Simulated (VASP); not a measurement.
Run report: TiC, geometry relaxation (part 2 of 3)

The same run, continued: TiC (2 atoms in the cell); Kohn-Sham DFT of a periodic cell, PBE, VASP PAW PBE potentials, recommended, no spin polarisation (VASP 6.6.1); cutoff 250 eV, 16×16×16 k-mesh, Gaussian smearing of 0.1 eV. The structure derives from an entry of the Crystallography Open Database.

Geometry of the input (Å; fractional positions):
```
0.0000  2.1593  2.1593
2.1593  0.0000  2.1593
2.1593  2.1593  0.0000
Ti 0.0000  0.0000  0.0000
C  0.5000  0.5000  0.5000
```

**OSZICAR, continued**
```
RMM:  13    -0.187576960054E+02    0.70749E-05   -0.14083E-06  3952   0.121E-02    0.569E-03
RMM:  14    -0.187576925973E+02    0.34081E-05   -0.72087E-07  3350   0.727E-03    0.215E-03
RMM:  15    -0.187576907745E+02    0.18228E-05   -0.29058E-07  2596   0.452E-03    0.369E-04
RMM:  16    -0.187576900386E+02    0.73588E-06   -0.16764E-07  2308   0.305E-03    0.351E-04
RMM:  17    -0.187576901670E+02   -0.12835E-06   -0.10580E-07  1803   0.213E-03    0.280E-04
RMM:  18    -0.187576902348E+02   -0.67789E-07   -0.70101E-08  1547   0.173E-03
   6 F= -.18757690E+02 E0= -.18756758E+02  d E =0.400674E-04
       N       E                     dE             d eps       ncg     rms          rms(c)
DAV:   1    -0.187581897786E+02   -0.49961E-03   -0.99376E-03  3612   0.162E+00    0.209E-01
RMM:   2    -0.187577820466E+02    0.40773E-03   -0.15562E-03  4085   0.492E-01    0.625E-02
RMM:   3    -0.187577288671E+02    0.53179E-04   -0.33270E-04  4379   0.150E-01    0.240E-02
RMM:   4    -0.187577315262E+02   -0.26590E-05   -0.26865E-04  4326   0.110E-01    0.150E-02
RMM:   5    -0.187577335626E+02   -0.20364E-05   -0.71375E-05  4773   0.480E-02    0.136E-02
RMM:   6    -0.187577243017E+02    0.92609E-05   -0.17723E-05  4760   0.237E-02    0.175E-02
RMM:   7    -0.187577315104E+02   -0.72087E-05   -0.18406E-05  4724   0.273E-02    0.224E-02
RMM:   8    -0.187577292258E+02    0.22847E-05   -0.69822E-06  3886   0.125E-02    0.225E-02
RMM:   9    -0.187577293969E+02   -0.17117E-06   -0.18819E-06  3665   0.801E-03    0.218E-02
RMM:  10    -0.187577309164E+02   -0.15195E-05   -0.13096E-06  3307   0.589E-03    0.197E-02
RMM:  11    -0.187577324636E+02   -0.15472E-05   -0.59077E-07  3143   0.658E-03    0.166E-02
RMM:  12    -0.187577415724E+02   -0.91088E-05   -0.13272E-06  3815   0.121E-02    0.712E-03
RMM:  13    -0.187577461280E+02   -0.45556E-05   -0.52802E-07  3394   0.751E-03    0.269E-03
RMM:  14    -0.187577477115E+02   -0.15835E-05   -0.27336E-07  2465   0.432E-03    0.108E-03
RMM:  15    -0.187577487158E+02   -0.10043E-05   -0.10135E-07  2268   0.284E-03    0.233E-04
RMM:  16    -0.187577490870E+02   -0.37123E-06   -0.65377E-08  1648   0.192E-03    0.171E-04
RMM:  17    -0.187577490435E+02    0.43555E-07   -0.44533E-08  1355   0.152E-03
   7 F= -.18757749E+02 E0= -.18756818E+02  d E =-.187413E-04
```

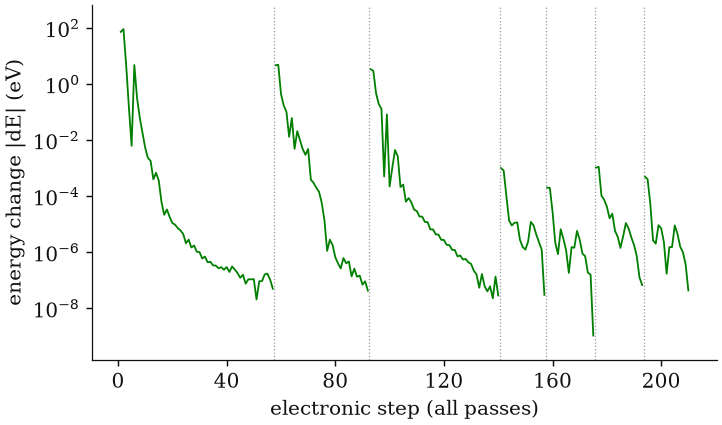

**Figure 1.** Convergence of the self-consistent field: energy change |dE| against the electronic step. Each stretch between dotted lines is the SCF of one geometry step of a relaxation. The 7 ionic steps take 17 to 57 electronic steps each. The density is held fixed in the first few steps, and dE rises again when its update begins.

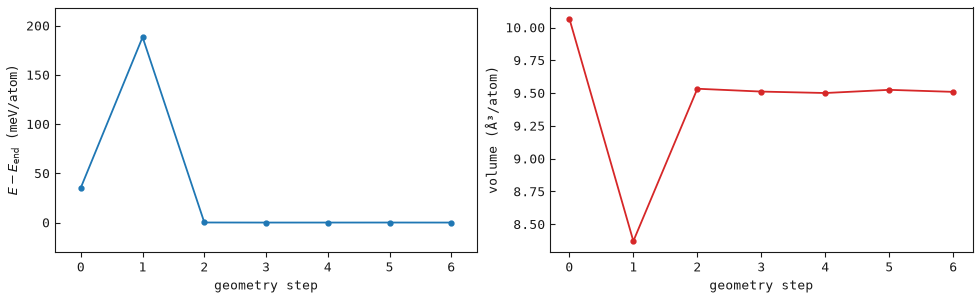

**Figure 2.** Progress of the relaxation, step by step (steps are counted from 0).

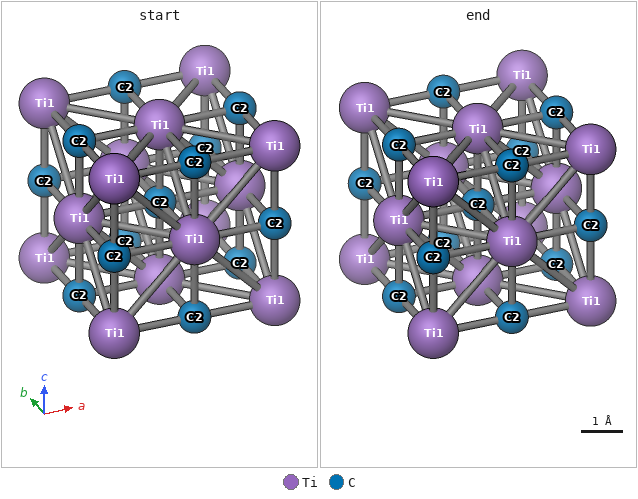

**Figure 3.** Before (left) and after (right) the relaxation, at one scale (ball-and-stick view of the cell 4 times as large as that of the calculation, set on its symmetry axes, seen at an oblique angle). After 6 geometry steps the energy has fallen by 35.5 meV per atom. All forces vanish by symmetry, so only the cell relaxes. The atoms keep their places relative to the cell (all moves are under 0.005 Å). The volume changes by −5.5 %, with a = b = c 4.319 → 4.237 Å (−1.9 %). Among the contacts that change: Ti1–Ti1 3.054 → 2.996 Å, Ti1–C2 2.159 → 2.119 Å. The space group stays Fm-3m (No. 225). (Atoms are counted from 1 in the order of the input.)

**Parts of OUTCAR**
```
PREC = Accurate
   ENCUT = 250
   EDIFF = 1E-7
   ISMEAR = 0
   LREAL = False
   LASPH = True
   NELM = 100
   ISIF = 3
   GGA = PE
   IBRION = 2
   NSW = 80
   EDIFFG = -0.002

 ion  position               nearest neighbor table
   1  0.000  0.000  0.000-   2 2.16   2 2.16   2 2.16   2 2.16   2 2.16   2 2.16
   2  0.500  0.500  0.500-   1 2.16   1 2.16   1 2.16   1 2.16   1 2.16   1 2.16

  LATTYP: Found a face centered cubic cell.
 ALAT       =     4.3186000000

  Lattice vectors:

 A1 = (   0.0000000000,   2.1593000000,   2.1593000000)
 A2 = (   2.1593000000,   0.0000000000,   2.1593000000)
 A3 = (   2.1593000000,   2.1593000000,   0.0000000000)

Analysis of symmetry for initial positions (statically):
=====================================================================
 Subroutine PRICEL returns:
 Original cell was already a primitive cell.

 Routine SETGRP: Setting up the symmetry group for a
 face centered cubic supercell.

 Subroutine GETGRP returns: Found 48 space group operations
 (whereof 48 operations were pure point group operations)
 out of a pool of 48 trial point group operations.

The static configuration has the point symmetry O_h .

Analysis of symmetry for dynamics (positions and initial velocities):
=====================================================================
 Subroutine PRICEL returns:
 Original cell was already a primitive cell.

 Routine SETGRP: Setting up the symmetry group for a
 face centered cubic supercell.

 Subroutine GETGRP returns: Found 48 space group operations
 (whereof 48 operations were pure point group operations)
 out of a pool of 48 trial point group operations.

The dynamic configuration has the point symmetry O_h .

 Subroutine INISYM returns: Found 48 space group operations
 (whereof 48 operations are pure point group operations),
 and found     1 'primitive' translations

----------------------------------------------------------------------------------------

                                     Primitive cell

  volume of cell :      20.1358

  direct lattice vectors                    reciprocal lattice vectors
     0.000000000  2.159300000  2.159300000    -0.231556523  0.231556523  0.231556523
     2.159300000  0.000000000  2.159300000     0.231556523 -0.231556523  0.231556523
     2.159300000  2.159300000  0.000000000     0.231556523  0.231556523 -0.231556523

  length of vectors
     3.053711345  3.053711345  3.053711345     0.401067663  0.401067663  0.401067663

  position of ions in fractional coordinates (direct lattice)
     0.000000000  0.000000000  0.000000000
     0.500000000  0.500000000  0.500000000

  ion indices of the primitive-cell ions
   primitive index   ion index
                 1           1
                 2           2

----------------------------------------------------------------------------------------

 KPOINTS: regular mesh

Automatic generation of k-mesh.
 Grid dimensions read from file:
 generate k-points for:   16   16   16

 Generating k-lattice:

  Cartesian coordinates                     Fractional coordinates (reciprocal lattice)
    -0.014472283  0.014472283  0.014472283     0.062500000  0.000000000  0.000000000
     0.014472283 -0.014472283  0.014472283     0.000000000  0.062500000  0.000000000
     0.014472283  0.014472283 -0.014472283     0.000000000  0.000000000  0.062500000

  Length of vectors
     0.025066729  0.025066729  0.025066729

  Shift w.r.t. Gamma in fractional coordinates (k-lattice)
     0.000000000  0.000000000  0.000000000

 Subroutine IBZKPT returns following result:
 ===========================================

 Found    145 irreducible k-points:

 Following reciprocal coordinates:
            Coordinates               Weight
  0.000000  0.000000  0.000000      1.000000
  0.062500  0.000000  0.000000      8.000000
  0.125000  0.000000  0.000000      8.000000
  0.187500  0.000000  0.000000      8.000000
  0.250000  0.000000  0.000000      8.000000
  0.312500  0.000000  0.000000      8.000000
  0.375000  0.000000  0.000000      8.000000
  0.437500  0.000000  0.000000      8.000000
  0.500000  0.000000  0.000000      4.000000
  0.062500  0.062500  0.000000      6.000000
  0.125000  0.062500  0.000000     24.000000
  0.187500  0.062500  0.000000     24.000000
  0.250000  0.062500  0.000000     24.000000
  0.312500  0.062500  0.000000     24.000000
  0.375000  0.062500  0.000000     24.000000
  0.437500  0.062500  0.000000     24.000000
  0.500000  0.062500  0.000000     24.000000
 -0.437500  0.062500  0.000000     24.000000
 -0.375000  0.062500  0.000000     24.000000
 -0.312500  0.062500  0.000000     24.000000
 -0.250000  0.062500  0.000000     24.000000
 -0.187500  0.062500  0.000000     24.000000
 -0.125000  0.062500  0.000000     24.000000
 -0.062500  0.062500  0.000000     12.000000
 [... further k-points ...]
   k-points           NKPTS =    145   k-points in BZ     NKDIM =    145   number of bands    NBANDS=     12
   number of dos      NEDOS =    301   number of ions     NIONS =      2
   total plane-waves  NPLWV =   4096
   dimension x,y,z NGX =    16 NGY =   16 NGZ =   16
   dimension x,y,z NGXF=    32 NGYF=   32 NGZF=   32
   ions per type =               1   1
   NGX,Y,Z   is equivalent  to a cutoff of   8.71,  8.71,  8.71 a.u.
   NGXF,Y,Z  is equivalent  to a cutoff of  17.42, 17.42, 17.42 a.u.
 SYSTEM =  unknown system
   PREC   = accura    normal or accurate (medium, high low for compatibility)
   ISTART =      0    job   : 0-new  1-cont  2-samecut
   ICHARG =      2    charge: 1-file 2-atom 10-const
   ISPIN  =      1    spin polarized calculation?
   LNONCOLLINEAR =      F non collinear calculations
   LSORBIT =      F    spin-orbit coupling
   LASPH  =      T    aspherical Exc in radial PAW
   ENCUT  =  250.0 eV  18.37 Ry    4.29 a.u.   3.94  3.94  3.94*2*pi/ulx,y,z
   NELM   =    100;   NELMIN=  2; NELMDL= -5     # of ELM steps
   EDIFF  = 0.1E-06   stopping-criterion for ELM
   LREAL  =      F    real-space projection
   EDIFFG = -.2E-02   stopping-criterion for IOM
   NSW    =     80    number of steps for IOM
   IBRION =      2    ionic relax: 0-MD 1-quasi-New 2-CG
   NFREE  =      1    steps in history (QN), initial steepest desc. (CG)
   ISIF   =      3    stress and relaxation
   ISYM   =      2    0-nonsym 1-usesym 2-fastsym
   POTIM  = 0.5000    time-step for ionic-motion
   TEBEG  =    0.0;   TEEND  =   0.0 temperature during run
   PSTRESS=    0.0 pullay stress
   NELECT =      16.0000    total number of electrons
   NUPDOWN=      -1.0000    fix difference up-down
   EMIN   =  10.00;   EMAX   =-10.00  energy-range for DOS
   EFERMI =   0.00;   METHOD = LEGACY
   ISMEAR =     0;   SIGMA  =   0.10  broadening in eV -4-tet -1-fermi 0-gaus
   EFERMI_NEDOS =   21; number of points for ismear=-14 and -15
   IALGO  =     68    algorithm
   IMIX   =      4    mixing-type and parameters
     AMIX     =   0.40;   BMIX     =  1.00
     AMIX_MAG =   1.60;   BMIX_MAG =  1.00
  volume/ion in A,a.u.               =      10.07        67.94
  Fermi-wavevector in a.u.,A,eV,Ry     =   1.516323  2.865436 31.283015  2.299237
  Thomas-Fermi vector in A             =   2.625728
   LORBIT       =      0    0 simple, 1 ext, 2 COOP (PROOUT), +10 PAW based schemes
   GGA     = PE    functional components
   LHFCALC =     F    Hartree Fock is set to
   AEXX    =    0.0000 exact exchange contribution
   IVDW    =     0    specifies the selected vdW correction
   LEPSILON=     F    determine dielectric tensor
   LRPA    =     F    only Hartree local field effects (RPA)
 conjugate gradient relaxation of ions
 non-spin polarized calculation
 RMM-DIIS sequential band-by-band and
 Gauss-broadening in eV      SIGMA  =   0.10
  energy-cutoff  :      250.00
  volume of cell :       20.14
 maximum number of plane-waves:       190
   NGX =  7   NGY =  7   NGZ =  7

--------------------------------------- Ionic step        1  -------------------------------------------

 number of electron      16.0000021 magnetization

 Free energy of the ion-electron system (eV)
  ---------------------------------------------------
  ext. energy  EPLUGINS =         0.00000000
  ---------------------------------------------------
  free energy    TOTEN  =       -18.68665099 eV

  energy without entropy =      -18.68468726  energy(sigma->0) =      -18.68566913

 E-fermi :   9.5774     XC(G=0): -12.7509

 val. band max:        9.5621750559   @ k =  -0.0625   0.0625   0.0000
 cond. band min:       9.5877995687   @ k =   0.1250   0.1250   0.0000
 fundamental gap:      0.0256245127
 Fermi energy:         9.5773660666

 k-point     1 :       0.0000    0.0000    0.0000
  band No.  band energies     occupation
      1     -46.9980      2.00000
      2     -23.0282      2.00000
      3     -23.0282      2.00000
      4     -23.0282      2.00000
      5      -2.9803      2.00000
      6      10.2566      0.00000
      7      10.2567      0.00000
      8      10.2567      0.00000
      9      11.2868      0.00000
     10      11.3518      0.00000
     11      11.3518      0.00000
     12      11.3518      0.00000

 k-point     2 :       0.0625    0.0000    0.0000
  band No.  band energies     occupation
      1     -46.9948      2.00000
      2     -23.0487      2.00000
      3     -23.0301      2.00000
      4     -23.0301      2.00000
      5      -2.8901      2.00000
      6       9.8269      0.00042
      7      10.0677      0.00000
      8      10.0677      0.00000
      9      10.6151      0.00000
     10      10.6151      0.00000
     11      11.5712      0.00000
     12      12.3471      0.00000

 k-point     3 :       0.1250    0.0000    0.0000
  band No.  band energies     occupation
      1     -46.9867      2.00000
      2     -23.1065      2.00000
      3     -23.0356      2.00000
      4     -23.0356      2.00000
      5      -2.6342      2.00000
      6       8.9385      2.00000
      7       9.2982      1.99992
      8       9.2982      1.99992
      9      10.6778      0.00000
     10      10.6778      0.00000
     11      11.8555      0.00000
     12      13.4323      0.00000

 k-point     4 :       0.1875    0.0000    0.0000
  band No.  band energies     occupation
      1     -46.9734      2.00000
      2     -23.1921      2.00000
      3     -23.0437      2.00000
      4     -23.0437      2.00000
      5      -2.2159      2.00000
      6       7.8928      2.00000
      7       8.5284      2.00000
      8       8.5284      2.00000
      9      10.9669      0.00000
     10      10.9669      0.00000
     11      12.1392      0.00000
     12      14.5230      0.00000

 k-point     5 :       0.2500    0.0000    0.0000
  band No.  band energies     occupation
      1     -46.9585      2.00000
      2     -23.2915      2.00000
      3     -23.0533      2.00000
      4     -23.0533      2.00000
      5      -1.6690      2.00000
      6       6.7812      2.00000
      7       7.8689      2.00000
      8       7.8689      2.00000
      9      11.3462      0.00000
     10      11.3462      0.00000
     11      12.4704      0.00000
     12      15.5521      0.00000

 [... the levels of 18 k-points are left out ...]

 k-point    24 :      -0.0625    0.0625    0.0000
  band No.  band energies     occupation
      1     -46.9900      2.00000
      2     -23.0769      2.00000
      3     -23.0417      2.00000
      4     -23.0294      2.00000
      5      -2.7457      2.00000
      6       9.3606      1.99783
      7       9.5516      1.28482
      8       9.5622      1.17010
      9      10.3700      0.00000
     10      10.9526      0.00000
     11      11.9332      0.00000
     12      12.4525      0.00000

 [... further k-points ...]

------------------------ aborting loop because EDIFF is reached ----------------------------------------

  FORCE on cell =-STRESS in cart. coord.  units (eV):
  Direction    XX          YY          ZZ          XY          YZ          ZX
  --------------------------------------------------------------------------------------
  -------------------------------------------------------------------------------------
  Total       -2.4725565     -2.4725565     -2.4725565      0.0000000      0.0000000     -0.0000000
  in kB     -196.7378247   -196.7378247   -196.7378247      0.0000000      0.0000000     -0.0000000
  external PRESSURE =    -196.7378247 kB  Pullay stress =       0.0000000 kB

 VOLUME and BASIS-vectors are now :
 -----------------------------------------------------------------------------
  energy-cutoff  :      250.00
  volume of cell :       20.14
      direct lattice vectors                 reciprocal lattice vectors
     0.000000000  2.159300000  2.159300000    -0.231556523  0.231556523  0.231556523
     2.159300000  0.000000000  2.159300000     0.231556523 -0.231556523  0.231556523
     2.159300000  2.159300000  0.000000000     0.231556523  0.231556523 -0.231556523

 POSITION                                       TOTAL-FORCE (eV/Angst)
 -----------------------------------------------------------------------------------
      0.00000      0.00000      0.00000         0.000000      0.000000      0.000000
      2.15930      2.15930      2.15930         0.000000      0.000000     -0.000000
 -----------------------------------------------------------------------------------
    total drift:                                0.000000     -0.000000     -0.000000
```

(Continued in part 3 of 3.)

Timing: the PBE cell relaxation behind this (2 atoms in its input) took 98 s of wall time on one MPI rank of Intel Xeon Platinum 8488C (Sapphire Rapids). Command: `mpirun -np 1 vasp_std > vasp.out`. The host was shared with other jobs.

A second look at the settings:

A setting needs another look in the VASP run above. ENCUT = 250 eV lies below the default cutoff (ENMAX) of the C potential. An incomplete basis shows most in the stress, where it acts as a false pressure (Pulay stress), and so also in a relaxed cell. The usual choice for stresses is about 1.3 times the largest ENMAX.

So the calculation was run again with this line in the INCAR, all else as before:

```
ENCUT = 520
```

|  | first run | second run |
| --- | --- | --- |
| relaxed volume per atom (Å³) | 9.51 | 10.18 |
| relaxed length of the first cell vector (Å) | 2.996 | 3.065 |

With the change the relaxed volume per atom grows by 0.67 Å³ (7.0 %). As far as this setting goes, the second run's values are the better ones. The other settings and the input cell are as before, and weren't tested.

Both runs used VASP 6.6.1, the later one in a build with local bug fixes that don't change this comparison. The second took 127 s on one core of an Intel Xeon 6975P-C, on a shared host.
